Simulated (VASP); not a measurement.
# PtSe2 (Sudovikovite): accuracy against cost in the k-mesh and PAW data sets

A convergence test on PtSe2 (Sudovikovite): the k-mesh and PAW data sets. The series runs use PBEsol. The k-mesh tried: 2 2 2; 3 3 2; 4 4 3; 5 5 3; 6 6 4; 8 8 5; 10 10 7; 13 13 8. The PAW data sets tried: minimal 64: Pt Se; recommended 54: Pt Se; semicore 64: Pt_pv Se; gw 64: Pt_sv_GW Se_GW. The start is a cell from a database of measured crystal structures.

Method: PBEsol; plane waves and PAW (Pt, Se), in the first sound run; inputs show where later runs differ, in VASP 6.6.1.

The database entry behind the starting cell has ideal inner coordinates that were not refined, so it need not match the best structure at ambient conditions.

### Step 1. The starting structure

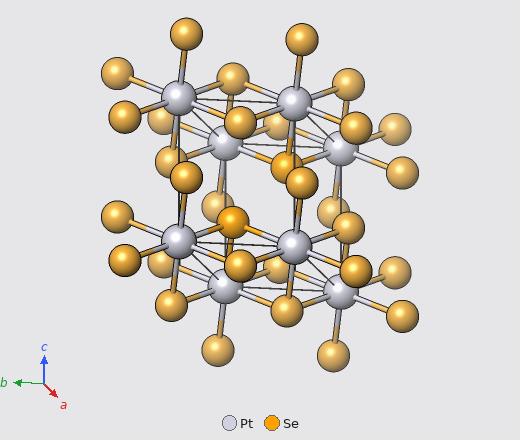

The starting structure, seen from a free direction (platinum light grey, selenium orange). Some periodic images of atoms are drawn too.

### Step 2. K-mesh: 2 2 2

The sum over the zone converges with the mesh, fast for insulators and slowly for metals. PBEsol restores the gradient expansion of exchange and is tuned for the cells of solids.

The input, INCAR:

```
SYSTEM = PtSe2
PREC = Accurate
ENCUT = 400
EDIFF = 1E-06
NELM = 100
ISMEAR = -1
SIGMA = 0.05
LREAL = .FALSE.
ALGO = Normal
GGA = PS
NBANDS = 17
LASPH = .TRUE.
LORBIT = 11
LWAVE = .FALSE.
LCHARG = .FALSE.
NCORE = 4
ISIF = 2
```

The input, POSCAR:

```
PtSe2
1.0
    3.7240000000      0.0000000000      0.0000000000
   -1.8620000000      3.2250786037      0.0000000000
    0.0000000000      0.0000000000      5.0620000000
Pt Se
1 2
Direct
    0.0000000000      0.0000000000      0.0000000000
    0.3333333333      0.6666666667      0.2500000000
    0.6666666667      0.3333333333      0.7500000000
```

The input, KPOINTS:

```
Automatic mesh
0
Gamma
2 2 2
0 0 0
```

Potentials, in the order of the species: Pt and Se (PBE family, release 64).

Command:

```sh
> mpirun -np 4 vasp_std
```

The program printed:

```text
[banner, memory and clock lines left out]
running    4 mpi-ranks, on    1 nodes
 distrk:  each k-point on    4 cores,    1 groups
 distr:  one band on    4 cores,    1 groups

 POSCAR found type information on POSCAR PtSe
 POSCAR found :  2 types and       3 ions
|                                                                             |
|               ----> ADVICE to this user running VASP <----                  |
|                                                                             |
|     You enforced a specific xc type in the INCAR file but a different       |
|     [... a line on the potential file left out ...]
|     I HOPE YOU KNOW WHAT YOU ARE DOING!                                     |
|                                                                             |

 LDA part: xc-table for (Slater+PW92), standard interpolation
 POSCAR, INCAR and KPOINTS ok, starting setup
 FFT: planning ... GRIDC
 FFT: planning ... GRID_SOFT
 FFT: planning ... GRID
 WAVECAR not read
 entering main loop
       N       E                     dE             d eps       ncg     rms          rms(c)
DAV:   1     0.912597768701E+02    0.91260E+02   -0.90556E+03   144   0.920E+02
DAV:   2    -0.133618568191E+02   -0.10462E+03   -0.10168E+03   190   0.193E+02
DAV:   3    -0.171792684050E+02   -0.38174E+01   -0.38026E+01   141   0.379E+01
DAV:   4    -0.172048564321E+02   -0.25588E-01   -0.25584E-01   148   0.353E+00
DAV:   5    -0.172051494476E+02   -0.29302E-03   -0.29301E-03   157   0.380E-01    0.125E+01
DAV:   6    -0.164241881471E+02    0.78096E+00   -0.51271E+00   146   0.166E+01    0.706E+00
DAV:   7    -0.161626397711E+02    0.26155E+00   -0.89036E-01   146   0.757E+00    0.312E+00
DAV:   8    -0.161250870235E+02    0.37553E-01   -0.60440E-02   146   0.188E+00    0.101E+00
DAV:   9    -0.161230202805E+02    0.20667E-02   -0.32845E-03   139   0.386E-01    0.205E-01
DAV:  10    -0.161229569482E+02    0.63332E-04   -0.51877E-04   146   0.148E-01    0.589E-02
DAV:  11    -0.161229717739E+02   -0.14826E-04   -0.86497E-05   140   0.572E-02    0.215E-02
DAV:  12    -0.161229737279E+02   -0.19539E-05   -0.37677E-06   155   0.122E-02    0.916E-03
DAV:  13    -0.161229753820E+02   -0.16541E-05   -0.12607E-06   119   0.707E-03    0.253E-03
DAV:  14    -0.161229753175E+02    0.64453E-07   -0.16486E-07    71   0.283E-03
   1 F= -.16122975E+02 E0= -.16111562E+02  d E =-.228276E-01
```

Run time: 1.8 s. Hardware: 4 MPI ranks of Intel Xeon 6975P-C (Granite Rapids), shared host; peak memory 0.4 GiB; 4.6 s of CPU time.

Lines that name or quote the potential files are left out of all logs, and their timing lines are given in words.

Parts of OUTCAR (step 2):

```text
ion  position               nearest neighbor table
   1  0.000  0.000  0.000-   2 2.49   3 2.49   3 2.49   2 2.49   3 2.49   2 2.49
   2  0.333  0.667  0.250-   1 2.49   1 2.49   1 2.49
   3  0.667  0.333  0.750-   1 2.49   1 2.49   1 2.49

  LATTYP: Found a hexagonal cell.
 ALAT       =     3.7240000000
 C/A-ratio  =     1.3592910849

 Subroutine GETGRP returns: Found 12 space group operations
 (whereof 12 operations were pure point group operations)

The static configuration has the point symmetry D_3d.

 Found      4 irreducible k-points:

   k-points           NKPTS =      4   k-points in BZ     NKDIM =      4   number of bands    NBANDS=     17

   dimension x,y,z NGX =    24 NGY =   24 NGZ =   36
   dimension x,y,z NGXF=    48 NGYF=   48 NGZF=   72

   ENCUT  =  400.0 eV  29.40 Ry    5.42 a.u.   6.07  6.07  8.25*2*pi/ulx,y,z

   NELECT =      22.0000    total number of electrons

 k-points in reciprocal lattice and weights: Automatic mesh
   0.00000000  0.00000000  0.00000000       0.125
   0.50000000 -0.00000000  0.00000000       0.375
   0.00000000  0.00000000  0.50000000       0.125
   0.50000000 -0.00000000  0.50000000       0.375

 average (electrostatic) potential at core
       1 -68.7660       2 -52.5478       3 -52.5478

 E-fermi :   6.9161

 k-point     1 :       0.0000    0.0000    0.0000
  band No.  band energies     occupation
    ...
      7       2.2795      2.00000
      8       3.7480      2.00000
      9       5.3996      2.00000
     10       5.3996      2.00000
     11       6.8933      1.22442
     12       7.8361      0.00000
     13       7.8361      0.00000
     14       9.9160      0.00000
     15      10.5179      0.00000
     16      13.6357      0.00000
    ...

 k-point     2 :       0.5000   -0.0000    0.0000
  band No.  band energies     occupation
    ...
      7       2.6922      2.00000
      8       2.7700      2.00000
      9       2.8820      2.00000
     10       2.8915      2.00000
     11       3.3570      2.00000
     12       7.0116      0.25823
     13       8.7627      0.00000
     14      11.1279      0.00000
     15      12.1614      0.00000
     16      13.3497      0.00000
    ...

 k-point     3 :       0.0000    0.0000    0.5000
  band No.  band energies     occupation
    ...
      7       2.2484      2.00000
      8       3.4754      2.00000
      9       4.6537      2.00000
     10       4.9584      2.00000
     11       4.9584      2.00000
     12       8.6980      0.00000
     13       8.6980      0.00000
     14      11.1323      0.00000
     15      12.6986      0.00000
     16      13.1111      0.00000
    ...

  Total        0.3715686      0.3715686      0.2665847      0.0000000     -0.0000000      0.0000000
  in kB        9.7921360      9.7921360      7.0254437      0.0000000     -0.0000000      0.0000000
  external PRESSURE =       8.8699052 kB  Pullay stress =       0.0000000 kB

  energy-cutoff  :      400.00
  volume of cell :       60.80
      direct lattice vectors                 reciprocal lattice vectors
     3.724000000  0.000000000  0.000000000     0.268528464  0.155034981  0.000000000
    -1.862000000  3.225078604  0.000000000     0.000000000  0.310069962  0.000000000
     0.000000000  0.000000000  5.062000000     0.000000000  0.000000000  0.197550375

 POSITION                                       TOTAL-FORCE (eV/Angst)
 -----------------------------------------------------------------------------------
      0.00000      0.00000      0.00000         0.000000      0.000000      0.000000
     -0.00000      2.15005      1.26550         0.000000     -0.000000     -1.174836
      1.86200      1.07503      3.79650        -0.000000      0.000000      1.174836
 -----------------------------------------------------------------------------------
    total drift:                               -0.000000      0.000000      0.000000

  FREE ENERGIE OF THE ION-ELECTRON SYSTEM (eV)
  ---------------------------------------------------
  free  energy   TOTEN  =       -16.1229753175 eV

  energy  without entropy=      -16.1001477167  energy(sigma->0) =      -16.11156152

 total charge
# of ion       s       p       d       tot
------------------------------------------
    1        0.698   0.713   7.990   9.401
    2        1.482   2.256   0.068   3.805
    3        1.482   2.256   0.068   3.805
--------------------------------------------------
tot          3.662   5.224   8.126  17.011

[... 1 further part left out ...]
```

The gap is read on the k-mesh alone, so it is an upper bound where the band edges lie off the mesh. Spin-orbit coupling is off here; with elements this heavy it splits and shifts levels by tenths of an eV or more. The PAW data sets were made with PBE, which is usual practice but a small mismatch for other functionals.

This step gave:

| Quantity | Value |
| --- | --- |
| SCF cycles | 14 |
| electrons | 22 |
| bands | 17 |
| irreducible k-points | 4 |
| symmetry operations | 12 |
| free energy (TOTEN) | -16.12 eV |
| energy at zero smearing | -16.11 eV |
| Fermi energy | 6.916 eV |
| pressure | 0.8870 GPa |
| metallic | no |
| valence top at k | 0, 0, 0 |
| conduction bottom at k | 0.5, 0, 0 |
| least direct gap at k | 0, 0, 0 |
| gap on the k-mesh | 0.1183 eV |
| least direct gap on the k-mesh | 0.9428 eV |

The series starts at -5.3705 eV an atom and 0.89 GPa, after 14 cycles in 1.8 s.

### Step 3. K-mesh: 3 3 2

Changes to INCAR since step 2:

```diff
@@ -15,3 +15,4 @@
 LCHARG = .FALSE.
-NCORE = 4
+KPAR = 2
+NCORE = 2
 ISIF = 2
```

POSCAR is that of step 2.

The input, KPOINTS:

```
Automatic mesh
0
Gamma
3 3 2
0 0 0
```

Command:

```sh
> mpirun -np 4 vasp_std
```

The program printed:

```text
[banner, memory and clock lines left out]
running    4 mpi-ranks, on    1 nodes
[...]
[... a notice as in an earlier step ...]

 LDA part: xc-table for (Slater+PW92), standard interpolation
 POSCAR, INCAR and KPOINTS ok, starting setup
[...]
entering main loop
       N       E                     dE             d eps       ncg     rms          rms(c)
DAV:   1     0.817313716794E+02    0.81731E+02   -0.87635E+03   228   0.910E+02
DAV:   2    -0.132773675789E+02   -0.95009E+02   -0.92463E+02   259   0.193E+02
DAV:   3    -0.167996140490E+02   -0.35222E+01   -0.34853E+01   261   0.371E+01
DAV:   4    -0.168217864848E+02   -0.22172E-01   -0.22166E-01   235   0.320E+00
[...]
DAV:  11    -0.159787502538E+02   -0.11249E-04   -0.43961E-05   271   0.428E-02    0.301E-02
DAV:  12    -0.159787475671E+02    0.26867E-05   -0.58378E-06   225   0.191E-02    0.646E-03
DAV:  13    -0.159787470904E+02    0.47677E-06   -0.16069E-06   125   0.868E-03
   1 F= -.15978747E+02 E0= -.15972496E+02  d E =-.125032E-01
```

It took 2 s on 4 MPI ranks; peak memory 0.49 GiB.

OUTCAR, selected parts (step 3):

```text
  Total        0.8778274      0.8778274      0.4775952     -0.0000000      0.0000000      0.0000000
  in kB       23.1338336     23.1338336     12.5863086     -0.0000000      0.0000000      0.0000000
  external PRESSURE =      19.6179919 kB  Pullay stress =       0.0000000 kB

 POSITION                                       TOTAL-FORCE (eV/Angst)
 -----------------------------------------------------------------------------------
      0.00000      0.00000      0.00000        -0.000000      0.000000      0.000000
     -0.00000      2.15005      1.26550         0.000000      0.000000      0.219138
      1.86200      1.07503      3.79650        -0.000000      0.000000     -0.219138
 -----------------------------------------------------------------------------------
    total drift:                               -0.000000      0.000000      0.000000

  FREE ENERGIE OF THE ION-ELECTRON SYSTEM (eV)
  ---------------------------------------------------
  free  energy   TOTEN  =       -15.9787470904 eV

  energy  without entropy=      -15.9662439320  energy(sigma->0) =      -15.97249551

[... 1 part as in an earlier step ...]

[... 2 further parts left out ...]
[key lines of the parts left out:]
E-fermi :   6.3425
```

Against the run before the energy moves by +46.36 meV an atom and the pressure by +1.07 GPa, after 13 cycles in 2 s.

### Step 4. K-mesh: 4 4 3

Changes to INCAR since step 3:

```diff
@@ -15,4 +15,3 @@
 LCHARG = .FALSE.
-KPAR = 2
-NCORE = 2
+KPAR = 4
 ISIF = 2
```

POSCAR is that of step 3.

The input, KPOINTS:

```
Automatic mesh
0
Gamma
4 4 3
0 0 0
```

Command:

```sh
> mpirun -np 4 vasp_std
```

The program printed:

```text
[banner, memory and clock lines left out]
running    4 mpi-ranks, on    1 nodes
[...]
[... a notice as in an earlier step ...]

 LDA part: xc-table for (Slater+PW92), standard interpolation
 POSCAR, INCAR and KPOINTS ok, starting setup
[...]
entering main loop
       N       E                     dE             d eps       ncg     rms          rms(c)
DAV:   1     0.904960754714E+02    0.90496E+02   -0.88447E+03   314   0.921E+02
DAV:   2    -0.129149784236E+02   -0.10341E+03   -0.10015E+03   404   0.195E+02
DAV:   3    -0.167618628775E+02   -0.38469E+01   -0.38222E+01   377   0.387E+01
DAV:   4    -0.167882367790E+02   -0.26374E-01   -0.26369E-01   366   0.344E+00
[...]
DAV:  10    -0.159497705164E+02   -0.22132E-04   -0.12180E-03   375   0.218E-01    0.336E-02
DAV:  11    -0.159497726466E+02   -0.21302E-05   -0.58514E-05   366   0.567E-02    0.250E-02
DAV:  12    -0.159497731461E+02   -0.49950E-06   -0.32117E-06   374   0.128E-02
   1 F= -.15949773E+02 E0= -.15946183E+02  d E =-.717957E-02
```

Elapsed: 2.4 s, on 4 MPI ranks; peak memory 0.55 GiB.

From OUTCAR (step 4):

```text
  Total        1.1010839      1.1010839     -0.1047173      0.0000000      0.0000000     -0.0000000
  in kB       29.0174250     29.0174250     -2.7596680      0.0000000      0.0000000     -0.0000000
  external PRESSURE =      18.4250607 kB  Pullay stress =       0.0000000 kB

 POSITION                                       TOTAL-FORCE (eV/Angst)
 -----------------------------------------------------------------------------------
      0.00000      0.00000      0.00000         0.000000      0.000000      0.000000
     -0.00000      2.15005      1.26550        -0.000000      0.000000      0.250661
      1.86200      1.07503      3.79650         0.000000     -0.000000     -0.250661
 -----------------------------------------------------------------------------------
    total drift:                               -0.000000      0.000000      0.000000

  FREE ENERGIE OF THE ION-ELECTRON SYSTEM (eV)
  ---------------------------------------------------
  free  energy   TOTEN  =       -15.9497731461 eV

  energy  without entropy=      -15.9425935735  energy(sigma->0) =      -15.94618336

[... 1 part as in an earlier step ...]

[... 2 further parts left out ...]
[key lines of the parts left out:]
E-fermi :   6.4202
```

Against the run before the energy moves by +8.77 meV an atom and the pressure by -0.12 GPa, after 12 cycles in 2.4 s.

### Step 5. K-mesh: 5 5 3

INCAR is that of step 4.

POSCAR is that of step 4.

The input, KPOINTS:

```
Automatic mesh
0
Gamma
5 5 3
0 0 0
```

Command:

```sh
> mpirun -np 4 vasp_std
```

The program printed:

```text
[... set-up lines as in an earlier step ...]
 entering main loop
       N       E                     dE             d eps       ncg     rms          rms(c)
DAV:   1     0.888513873848E+02    0.88851E+02   -0.86174E+03   424   0.907E+02
DAV:   2    -0.131218687702E+02   -0.10197E+03   -0.98918E+02   526   0.197E+02
DAV:   3    -0.167439082655E+02   -0.36220E+01   -0.35990E+01   506   0.378E+01
DAV:   4    -0.167673428497E+02   -0.23435E-01   -0.23427E-01   493   0.333E+00
[...]
DAV:  10    -0.159107051812E+02   -0.51351E-04   -0.13631E-03   459   0.227E-01    0.411E-02
DAV:  11    -0.159107046337E+02    0.54756E-06   -0.53612E-05   528   0.580E-02    0.268E-02
DAV:  12    -0.159107037172E+02    0.91652E-06   -0.49572E-06   465   0.166E-02
   1 F= -.15910704E+02 E0= -.15908617E+02  d E =-.417288E-02
```

The job ended after 2.4 s (4 MPI ranks; peak memory 0.56 GiB; 7 s of CPU time).

OUTCAR, selected parts (step 5):

```text
  Total        1.0721696      1.0721696      0.2405578      0.0000000     -0.0000000      0.0000000
  in kB       28.2554319     28.2554319      6.3395417      0.0000000     -0.0000000      0.0000000
  external PRESSURE =      20.9501351 kB  Pullay stress =       0.0000000 kB

 POSITION                                       TOTAL-FORCE (eV/Angst)
 -----------------------------------------------------------------------------------
      0.00000      0.00000      0.00000        -0.000000      0.000000      0.000000
     -0.00000      2.15005      1.26550         0.000000     -0.000000      0.265787
      1.86200      1.07503      3.79650        -0.000000      0.000000     -0.265787
 -----------------------------------------------------------------------------------
    total drift:                               -0.000000      0.000000      0.000000

  FREE ENERGIE OF THE ION-ELECTRON SYSTEM (eV)
  ---------------------------------------------------
  free  energy   TOTEN  =       -15.9107037172 eV

  energy  without entropy=      -15.9065308331  energy(sigma->0) =      -15.90861728

[... 1 part as in an earlier step ...]

[... 2 further parts left out ...]
[key lines of the parts left out:]
E-fermi :   6.5488
```

Against the run before the energy moves by +12.52 meV an atom and the pressure by +0.25 GPa, after 12 cycles in 2.4 s.

### Step 6. K-mesh: 6 6 4

INCAR is that of step 5.

POSCAR is that of step 5.

The input, KPOINTS:

```
Automatic mesh
0
Gamma
6 6 4
0 0 0
```

Command:

```sh
> mpirun -np 4 vasp_std
```

The program printed:

```text
[... set-up lines as in an earlier step ...]
 entering main loop
       N       E                     dE             d eps       ncg     rms          rms(c)
DAV:   1     0.903334792637E+02    0.90333E+02   -0.87305E+03   880   0.910E+02
DAV:   2    -0.129058205086E+02   -0.10324E+03   -0.10029E+03  1011   0.197E+02
DAV:   3    -0.167286643856E+02   -0.38228E+01   -0.37998E+01   980   0.388E+01
DAV:   4    -0.167542267468E+02   -0.25562E-01   -0.25555E-01  1015   0.349E+00
[...]
DAV:  10    -0.158886261919E+02   -0.60084E-04   -0.99443E-04   978   0.207E-01    0.390E-02
DAV:  11    -0.158886213799E+02    0.48120E-05   -0.67854E-05   961   0.754E-02    0.218E-02
DAV:  12    -0.158886206464E+02    0.73350E-06   -0.58649E-06   903   0.192E-02
   1 F= -.15888621E+02 E0= -.15884715E+02  d E =-.781216E-02
```

The job ended after 3 s (4 MPI ranks; peak memory 0.59 GiB).

Parts of OUTCAR (step 6):

```text
  Total        1.0290080      1.0290080      0.4551859      0.0000000      0.0000000      0.0000000
  in kB       27.1179717     27.1179717     11.9957455      0.0000000      0.0000000      0.0000000
  external PRESSURE =      22.0772296 kB  Pullay stress =       0.0000000 kB

 POSITION                                       TOTAL-FORCE (eV/Angst)
 -----------------------------------------------------------------------------------
      0.00000      0.00000      0.00000         0.000000      0.000000      0.000000
     -0.00000      2.15005      1.26550        -0.000000      0.000000      0.347332
      1.86200      1.07503      3.79650         0.000000      0.000000     -0.347332
 -----------------------------------------------------------------------------------
    total drift:                               -0.000000      0.000000      0.000000

  FREE ENERGIE OF THE ION-ELECTRON SYSTEM (eV)
  ---------------------------------------------------
  free  energy   TOTEN  =       -15.8886206464 eV

  energy  without entropy=      -15.8808084865  energy(sigma->0) =      -15.88471457

[... 1 part as in an earlier step ...]

[... 2 further parts left out ...]
[key lines of the parts left out:]
E-fermi :   6.3856
```

Against the run before the energy moves by +7.97 meV an atom and the pressure by +0.11 GPa, after 12 cycles in 3 s.

### Correction: a gap that belongs to the k points

The gap of the single point in step 2 is read on a 2×2×2 mesh. That only samples the bands. Where the band edges lie between the points the gap comes out too wide, and bands that touch or cross can seem to have a gap. VASP doesn't warn of that.

Below, "first run" is the single point in step 2. The reruns are single points on the cell at which that run ended, with a narrow smearing, on meshes that are multiples of six and so hold the zone's halves and thirds. Changes from the first run's INCAR to the rerun's:

```diff
-ISMEAR = -1
+ISMEAR = 0
-SIGMA = 0.05
+SIGMA = 0.01
```

The rerun's KPOINTS:

```
Automatic mesh
0
Gamma
18 18 12
0 0 0
```

Started by `mpirun -np 4 vasp_std`, the last run ends with:

```text
DAV:  10    -0.158848132993E+02   -0.50834E-04   -0.11528E-03 15614   0.211E-01    0.337E-02
DAV:  11    -0.158848115117E+02    0.17876E-05   -0.44437E-05 16279   0.477E-02    0.270E-02
DAV:  12    -0.158848118281E+02   -0.31646E-06   -0.62800E-06 15033   0.154E-02
   1 F= -.15884812E+02 E0= -.15884790E+02  d E =-.433365E-04
```

The runs side by side ("none" means an overlap, or a gap under 0.02 eV):

| run | k mesh | gap (eV) | wall time |
| --- | --- | --- | --- |
| first run | 2×2×2 | 0.118 | 1.8 s on 4 ranks |
| the same again | 2×2×2 | 0.118 | 2.1 s on 4 ranks |
| test | 12×12×12 | none | 36 s on 4 ranks |
| rerun | 18×18×12 | none | 1.9 min on 4 ranks |

The first run was on 4 MPI ranks of Intel Xeon 6975P-C (Granite Rapids), shared host. The later ones used another build of VASP 6.6.1, on AMD EPYC (Zen 4) in virtual machines on shared hosts.

The gap of 0.118 eV came from the sampling. With PBEsol, this cell of PtSe2 has none above 0.02 eV: its bands overlap, touch or nearly touch, so at this level it is a metal or semimetal for practical purposes. Where the text above gives it a gap or calls it not metallic, that holds for the sampled points alone. Any other gap in this study is an upper bound in the same way, and wasn't redone in this section.

(Continued in part 2 of 2.)

[Lines on the potential files, build, host, timing and source positions are cut from VASP's logs without a mark.]

[Logs are printed without paths, hosts, clocks, repeated set-up lines and the standing remarks that a program may print on its own settings, such as how far it seeks lower states.]

[Hosts, paths, dates, database ids (printed as entryN), source tags and the programs' standing remarks are cut or masked in the printed files.]

[In band tables of VASP the shares of atoms and orbitals are scaled to a sum of 1 inside the atoms' spheres.]
